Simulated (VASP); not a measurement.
# Geometry relaxation, with input and output: C (part 3 of 3)

Continued. System: C (P6₃/mmc, 4 atoms in the cell). Method: Kohn-Sham DFT of a periodic cell, PBE with D3(BJ), VASP PAW PBE potentials, recommended, no spin polarisation (VASP 6.6.1); cutoff 250 eV, 15×15×6 k-mesh, Gaussian smearing of 0.02 eV. The structure derives from an entry of the Crystallography Open Database.

Geometry of the input (Å; fractional positions):
```
2.4169  0.0000  -0.0000
-1.2084  2.0931  -0.0000
-0.0000  -0.0000  5.5793
C  0.0000  0.0000  0.7500
C  1.0000  0.0000  0.2500
C  0.3333  0.6667  0.7500
C  0.6667  0.3333  0.2500
```

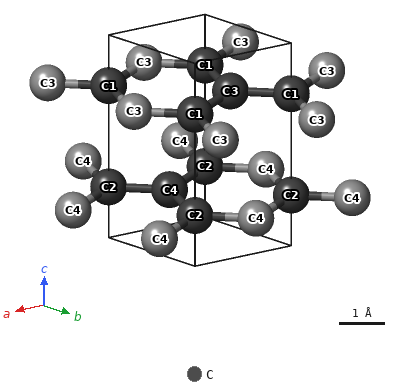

*The geometry at step 7, counting from 0 (ball-and-stick view of the cell of the calculation, seen at an oblique angle; neighbours outside the cell are drawn fainter; atoms are numbered from 1 in the order of the input).*

### Parts of OUTCAR, continued
```
 -----------------------------------------------------------------------------------
      2.40415     -0.00000      3.89843        -0.000000      0.000000     -0.000000
     -1.20208      2.08206      1.29948         0.000000     -0.000000      0.000000
     -0.00000      1.38804      3.89843         0.000000      0.000000     -0.000000
      1.20208      0.69402      1.29948        -0.000000     -0.000000      0.000000
 -----------------------------------------------------------------------------------
    total drift:                                0.000000      0.000000     -0.000000

  FREE ENERGIE OF THE ION-ELECTRON SYSTEM (eV)
  ---------------------------------------------------
  free  energy   TOTEN  =       -37.1168621044 eV

  energy  without entropy=      -37.1168281620  energy(sigma->0) =      -37.11684513

--------------------------------------- Ionic step       13  -------------------------------------------

 number of electron      16.0000019 magnetization

------------------------ aborting loop because EDIFF is reached ----------------------------------------

 Edisp (eV)   -0.78356

 E8    (eV) :    -0.2265

  FORCE on cell =-STRESS in cart. coord.  units (eV):
  Direction    XX          YY          ZZ          XY          YZ          ZX
  --------------------------------------------------------------------------------------
  -------------------------------------------------------------------------------------
  Total      -0.00478    -0.00478     0.00990    -0.00000     0.00000    -0.00000
  in kB      -0.29459    -0.29459     0.60988    -0.00000     0.00000    -0.00000
  external pressure =        0.01 kB  Pullay stress =        0.00 kB

 VOLUME and BASIS-vectors are now :
 -----------------------------------------------------------------------------
  energy-cutoff  :      250.00
  volume of cell :       26.02
      direct lattice vectors                 reciprocal lattice vectors
     2.404287253 -0.000000000 -0.000000000     0.415923679  0.240133648  0.000000000
    -1.202143626  2.082173837 -0.000000000     0.000000000  0.480267297  0.000000000
    -0.000000000 -0.000000000  5.196740344     0.000000000  0.000000000  0.192428317

 POSITION                                       TOTAL-FORCE (eV/Angst)
 -----------------------------------------------------------------------------------
     -0.00000     -0.00000      3.89756        -0.000000     -0.000000      0.000000
      0.00000     -0.00000      1.29919         0.000000      0.000000     -0.000000
     -0.00000      1.38812      3.89756         0.000000     -0.000000     -0.000000
      1.20214      0.69406      1.29919        -0.000000      0.000000      0.000000
 -----------------------------------------------------------------------------------
    total drift:                               -0.000000      0.000000     -0.000000

  FREE ENERGIE OF THE ION-ELECTRON SYSTEM (eV)
  ---------------------------------------------------
  free  energy   TOTEN  =       -37.1168622325 eV

  energy  without entropy=      -37.1168282856  energy(sigma->0) =      -37.11684526

--------------------------------------- Ionic step       14  -------------------------------------------

 number of electron      16.0000019 magnetization

 Free energy of the ion-electron system (eV)
  ---------------------------------------------------
  ext. energy  EPLUGINS =         0.00000000
  ---------------------------------------------------
  free energy    TOTEN  =       -36.33335948 eV

  energy without entropy =      -36.33332554  energy(sigma->0) =      -36.33334251

 E-fermi :   7.7548     XC(G=0): -12.2638

 val. band max:        7.6146289083   @ k =   0.3333   0.3333   0.1667
 cond. band min:       7.7548349291   @ k =   0.3333   0.3333   0.5000
 fundamental gap:      0.1402060208
 Fermi energy:         7.7547713390

 k-point     1 :       0.0000    0.0000    0.0000
  band No.  band energies     occupation
      1     -13.2301      2.00000
      2     -11.6371      2.00000
      3      -2.8217      2.00000
      4       3.2063      2.00000
      5       5.0623      2.00000
      6       5.0624      2.00000
      7       5.1469      2.00000
      8       5.1471      2.00000
      9      15.5827      0.00000
     10      16.8111      0.00000
     11      16.8111      0.00000
     12      17.1345      0.00000

 k-point     2 :       0.0667   -0.0000    0.0000
  band No.  band energies     occupation
      1     -13.1160      2.00000
      2     -11.5310      2.00000
      3      -2.6841      2.00000
      4       3.3232      2.00000
      5       4.4873      2.00000
      6       4.8286      2.00000
      7       4.8773      2.00000
      8       4.9614      2.00000
      9      15.6802      0.00000
     10      16.8705      0.00000
     11      17.3223      0.00000
     12      17.3492      0.00000

 k-point     3 :       0.1333    0.0000    0.0000
  band No.  band energies     occupation
      1     -12.7744      2.00000
      2     -11.2134      2.00000
      3      -2.2709      2.00000
      4       3.1767      2.00000
      5       3.6709      2.00000
      6       3.6734      2.00000
      7       4.1107      2.00000
      8       4.3896      2.00000
      9      15.9743      0.00000
     10      16.6858      0.00000
     11      17.5056      0.00000
     12      18.1694      0.00000

 k-point     4 :       0.2000   -0.0000    0.0000
  band No.  band energies     occupation
      1     -12.2062      2.00000
      2     -10.6841      2.00000
      3      -1.5834      2.00000
      4       1.4108      2.00000
      5       2.0656      2.00000
      6       3.2915      2.00000
      7       3.6282      2.00000
      8       4.2468      2.00000
      9      16.1621      0.00000
     10      16.2384      0.00000
     11      16.6262      0.00000
     12      17.5776      0.00000

 k-point     5 :       0.2667    0.0000    0.0000
  band No.  band energies     occupation
      1     -11.4181      2.00000
      2      -9.9474      2.00000
      3      -0.5981      2.00000
      4      -0.4911      2.00000
      5       0.1846      2.00000
      6       2.5220      2.00000
      7       2.8303      2.00000
      8       4.9978      2.00000
      9      13.9486      0.00000
     10      15.7830      0.00000
     11      16.5323      0.00000
     12      17.0228      0.00000

 [... the levels of 18 k-points are left out ...]

 k-point    24 :       0.4000    0.2000    0.0000
  band No.  band energies     occupation
      1      -6.6798      2.00000
      2      -6.2105      2.00000
      3      -5.2155      2.00000
      4      -4.9793      2.00000
      5      -1.6554      2.00000
      6      -0.9683      2.00000
      7       4.5692      2.00000
      8       6.3322      2.00000
      9       9.7551      0.00000
     10      10.5705      0.00000
     11      18.6602      0.00000
     12      20.8169      0.00000

 [... further k-points ...]

------------------------ aborting loop because EDIFF is reached ----------------------------------------

 Edisp (eV)   -0.78350

 E8    (eV) :    -0.2265

  FORCE on cell =-STRESS in cart. coord.  units (eV):
  Direction    XX          YY          ZZ          XY          YZ          ZX
  --------------------------------------------------------------------------------------
  -------------------------------------------------------------------------------------
  Total       0.00102     0.00102     0.00049     0.00000     0.00000     0.00000
  in kB       0.06252     0.06252     0.03005     0.00000     0.00000     0.00000
  external pressure =        0.05 kB  Pullay stress =        0.00 kB

 VOLUME and BASIS-vectors are now :
 -----------------------------------------------------------------------------
  energy-cutoff  :      250.00
  volume of cell :       26.02
      direct lattice vectors                 reciprocal lattice vectors
     2.404237838 -0.000000000 -0.000000000     0.415932228  0.240138584  0.000000000
    -1.202118919  2.082131043 -0.000000000     0.000000000  0.480277168  0.000000000
    -0.000000000 -0.000000000  5.197173534     0.000000000  0.000000000  0.192412278

 POSITION                                       TOTAL-FORCE (eV/Angst)
 -----------------------------------------------------------------------------------
      2.40424     -0.00000      3.89788        -0.000000     -0.000000     -0.000000
     -1.20212      2.08213      1.29929         0.000000      0.000000      0.000000
     -0.00000      1.38809      3.89788        -0.000000      0.000000      0.000000
      1.20212      0.69404      1.29929         0.000000     -0.000000     -0.000000
 -----------------------------------------------------------------------------------
    total drift:                                0.000000      0.000000     -0.000000

  FREE ENERGIE OF THE ION-ELECTRON SYSTEM (eV)
  ---------------------------------------------------
  free  energy   TOTEN  =       -37.1168628058 eV

  energy  without entropy=      -37.1168288619  energy(sigma->0) =      -37.11684583

 reached required accuracy - stopping structural energy minimisation
```

### CONTCAR
```
C
   1.00000000000000
     2.4042378382110154   -0.0000000000003411   -0.0000000000000000
    -1.2021189190560650    2.0821310429985651   -0.0000000000000000
    -0.0000000000000000   -0.0000000000000000    5.1971735343248584
  C
     4
Direct
     1.0000000000000000    0.0000000000000000    0.7500000000000000
     0.0000000000000000    1.0000000000000000    0.2500000000000000
     0.3333333300000021    0.6666666699999979    0.7500000000000000
     0.6666666699999979    0.3333333300000021    0.2500000000000000

  0.00000000E+00  0.00000000E+00  0.00000000E+00
  0.00000000E+00  0.00000000E+00  0.00000000E+00
  0.00000000E+00  0.00000000E+00  0.00000000E+00
  0.00000000E+00  0.00000000E+00  0.00000000E+00
```

### Trajectory as extended XYZ (Å, eV, eV/Å), 14 frames, from step=0 to step=13
```
4
Lattice="2.4169 0.0000 0.0000 -1.2084 2.0931 0.0000 0.0000 0.0000 5.5793" Properties=species:S:1:pos:R:3:forces:R:3 step=0 energy=-36.90614
C     0.0000    0.0000    4.1845    0.0000   0.0000   0.0000
C     0.0000    0.0000    1.3948    0.0000   0.0000   0.0000
C     0.0000    1.3954    4.1845    0.0000   0.0000   0.0000
C     1.2084    0.6977    1.3948    0.0000   0.0000   0.0000
4
Lattice="2.3493 -0.0000 -0.0000 -1.1746 2.0345 0.0000 0.0000 -0.0000 5.2086" Properties=species:S:1:pos:R:3:forces:R:3 step=1 energy=-36.93167
C     1.1746    2.0345    3.9064    0.0000   0.0000   0.0000
C     0.0000    0.0000    1.3021    0.0000   0.0000   0.0000
C     0.0000    1.3563    3.9064    0.0000   0.0000   0.0000
C     1.1746    0.6782    1.3021    0.0000   0.0000   0.0000
4
Lattice="2.3813 -0.0000 -0.0000 -1.1906 2.0622 0.0000 0.0000 -0.0000 5.3840" Properties=species:S:1:pos:R:3:forces:R:3 step=2 energy=-37.03889
C     0.0000    0.0000    4.0380    0.0000   0.0000   0.0000
C     0.0000    0.0000    1.3460    0.0000   0.0000   0.0000
C     0.0000    1.3748    4.0380    0.0000   0.0000   0.0000
C     1.1906    0.6874    1.3460    0.0000   0.0000   0.0000
4
Lattice="2.4195 -0.0000 -0.0000 -1.2097 2.0953 0.0000 -0.0000 0.0000 5.0479" Properties=species:S:1:pos:R:3:forces:R:3 step=3 energy=-37.07011
C     1.2097    2.0953    3.7860    0.0000   0.0000   0.0000
C     0.0000    0.0000    1.2620    0.0000   0.0000   0.0000
C     0.0000    1.3969    3.7860    0.0000   0.0000   0.0000
C     1.2097    0.6984    1.2620    0.0000   0.0000   0.0000
4
Lattice="2.4029 -0.0000 -0.0000 -1.2015 2.0810 0.0000 -0.0000 0.0000 5.1935" Properties=species:S:1:pos:R:3:forces:R:3 step=4 energy=-37.11673
C     0.0000    0.0000    3.8951    0.0000   0.0000   0.0000
C     0.0000    0.0000    1.2984    0.0000   0.0000   0.0000
C     0.0000    1.3873    3.8951    0.0000   0.0000   0.0000
C     1.2015    0.6937    1.2984    0.0000   0.0000   0.0000
4
Lattice="2.4034 -0.0000 -0.0000 -1.2017 2.0814 0.0000 -0.0000 0.0000 5.1897" Properties=species:S:1:pos:R:3:forces:R:3 step=5 energy=-37.11672
C     1.2017    2.0814    3.8922    0.0000   0.0000   0.0000
C     0.0000    0.0000    1.2974    0.0000   0.0000   0.0000
C     0.0000    1.3876    3.8922    0.0000   0.0000   0.0000
C     1.2017    0.6938    1.2974    0.0000   0.0000   0.0000
4
Lattice="2.4057 -0.0000 -0.0000 -1.2029 2.0834 0.0000 -0.0000 -0.0000 5.2009" Properties=species:S:1:pos:R:3:forces:R:3 step=6 energy=-37.11671
C     0.0000    0.0000    3.9007    0.0000   0.0000   0.0000
C     1.2029    2.0834    1.3002    0.0000   0.0000   0.0000
C     0.0000    1.3890    3.9007    0.0000   0.0000   0.0000
C     1.2029    0.6945    1.3002    0.0000   0.0000   0.0000
4
Lattice="2.4045 -0.0000 -0.0000 -1.2023 2.0824 0.0000 -0.0000 -0.0000 5.1952" Properties=species:S:1:pos:R:3:forces:R:3 step=7 energy=-37.11686
C     1.2023    2.0824    3.8964    0.0000   0.0000   0.0000
C     0.0000    0.0000    1.2988    0.0000   0.0000   0.0000
C     0.0000    1.3883    3.8964    0.0000   0.0000   0.0000
C     1.2023    0.6941    1.2988    0.0000   0.0000   0.0000
4
Lattice="2.4045 -0.0000 -0.0000 -1.2023 2.0824 0.0000 -0.0000 -0.0000 5.1951" Properties=species:S:1:pos:R:3:forces:R:3 step=8 energy=-37.11686
C     0.0000    0.0000    3.8963    0.0000   0.0000   0.0000
C     0.0000    0.0000    1.2988    0.0000   0.0000   0.0000
C     0.0000    1.3882    3.8963    0.0000   0.0000   0.0000
C     1.2023    0.6941    1.2988    0.0000   0.0000   0.0000
4
Lattice="2.4045 -0.0000 -0.0000 -1.2022 2.0823 0.0000 -0.0000 -0.0000 5.1949" Properties=species:S:1:pos:R:3:forces:R:3 step=9 energy=-37.11686
C     1.2022    2.0823    3.8962    0.0000   0.0000   0.0000
C     0.0000    0.0000    1.2987    0.0000   0.0000   0.0000
C     0.0000    1.3882    3.8962    0.0000   0.0000   0.0000
C     1.2022    0.6941    1.2987    0.0000   0.0000   0.0000
4
Lattice="2.4045 -0.0000 -0.0000 -1.2022 2.0823 0.0000 -0.0000 -0.0000 5.1950" Properties=species:S:1:pos:R:3:forces:R:3 step=10 energy=-37.11686
C     0.0000    0.0000    3.8962    0.0000   0.0000   0.0000
C     0.0000    0.0000    1.2987    0.0000   0.0000   0.0000
C     0.0000    1.3882    3.8962    0.0000   0.0000   0.0000
C     1.2022    0.6941    1.2987    0.0000   0.0000   0.0000
4
Lattice="2.4042 -0.0000 0.0000 -1.2021 2.0821 -0.0000 -0.0000 -0.0000 5.1979" Properties=species:S:1:pos:R:3:forces:R:3 step=11 energy=-37.11686
C     2.4042    0.0000    3.8984    0.0000   0.0000   0.0000
C    -1.2021    2.0821    1.2995    0.0000   0.0000   0.0000
C     0.0000    1.3880    3.8984    0.0000   0.0000   0.0000
C     1.2021    0.6940    1.2995    0.0000   0.0000   0.0000
4
Lattice="2.4043 -0.0000 -0.0000 -1.2021 2.0822 -0.0000 -0.0000 -0.0000 5.1967" Properties=species:S:1:pos:R:3:forces:R:3 step=12 energy=-37.11686
C     0.0000    0.0000    3.8976    0.0000   0.0000   0.0000
C     0.0000    0.0000    1.2992    0.0000   0.0000   0.0000
C     0.0000    1.3881    3.8976    0.0000   0.0000   0.0000
C     1.2021    0.6941    1.2992    0.0000   0.0000   0.0000
4
Lattice="2.4042 -0.0000 -0.0000 -1.2021 2.0821 -0.0000 -0.0000 -0.0000 5.1972" Properties=species:S:1:pos:R:3:forces:R:3 step=13 energy=-37.11686
C     2.4042    0.0000    3.8979    0.0000   0.0000   0.0000
C    -1.2021    2.0821    1.2993    0.0000   0.0000   0.0000
C     0.0000    1.3881    3.8979    0.0000   0.0000   0.0000
C     1.2021    0.6940    1.2993    0.0000   0.0000   0.0000
```

### Key numbers

- outcome: converged
- space group (tolerance 0.01 Å): P6₃/mmc (194)
- electrons treated: 16
- free energy: −37.1169 eV
- dispersion energy: −0.7835 eV
- Fermi energy: 7.755 eV
- gap on the k-point mesh: none (metallic)
- pressure: 0.01 GPa
- final volume: 26.02 Å³
- largest force (length of the vector) at the end: under 0.001 eV/Å
- final cell: a = 2.404 Å, b = 2.404 Å, c = 5.197 Å, α = 90.00°, β = 90.00°, γ = 120.00°
- hardware: 1 thread of AMD EPYC (Zen 5), 64 GiB of memory available, shared host
- wall time: 33 s
- peak memory: 0.1 GiB

### Remarks

The volume changed by more than 5 % on the plane waves of the start, so the result carries a basis error; a second relaxation from the end is advised.

A second look at the settings:

There is a fault in the input of the VASP run above. ENCUT = 250 eV lies below the default cutoff (ENMAX) of the C potential. An incomplete basis shows most in the stress, where it acts as a false pressure (Pulay stress), and so also in a relaxed cell. The usual choice for stresses is about 1.3 times the largest ENMAX.

So the calculation was run again with this line in the INCAR, and nothing else changed:

```
ENCUT = 520
```

|  | first run | second run |
| --- | --- | --- |
| relaxed volume per atom (Å³) | 6.50 | 8.51 |
| relaxed length of the first cell vector (Å) | 2.404 | 2.466 |
| relaxed length of the third cell vector (Å) | 5.197 | 6.467 |

With the change the relaxed volume per atom grows by 2.01 Å³ (31 %). As far as this setting goes, the second run's values are the better ones. But the second run ends far from its input cell, whose plane waves it kept, so it should be relaxed again from there. The other settings and the input cell are as before, and weren't tested.

Both runs used VASP 6.6.1, the later one in a build with local bug fixes that don't change this comparison. The second took 86 s on one core of an Intel Xeon 6975P-C, on a shared host.

The run was launched with:

```sh
cat potpaw_PBE.64/C/POTCAR > POTCAR
mpirun -np 1 vasp_std > vasp.out
```
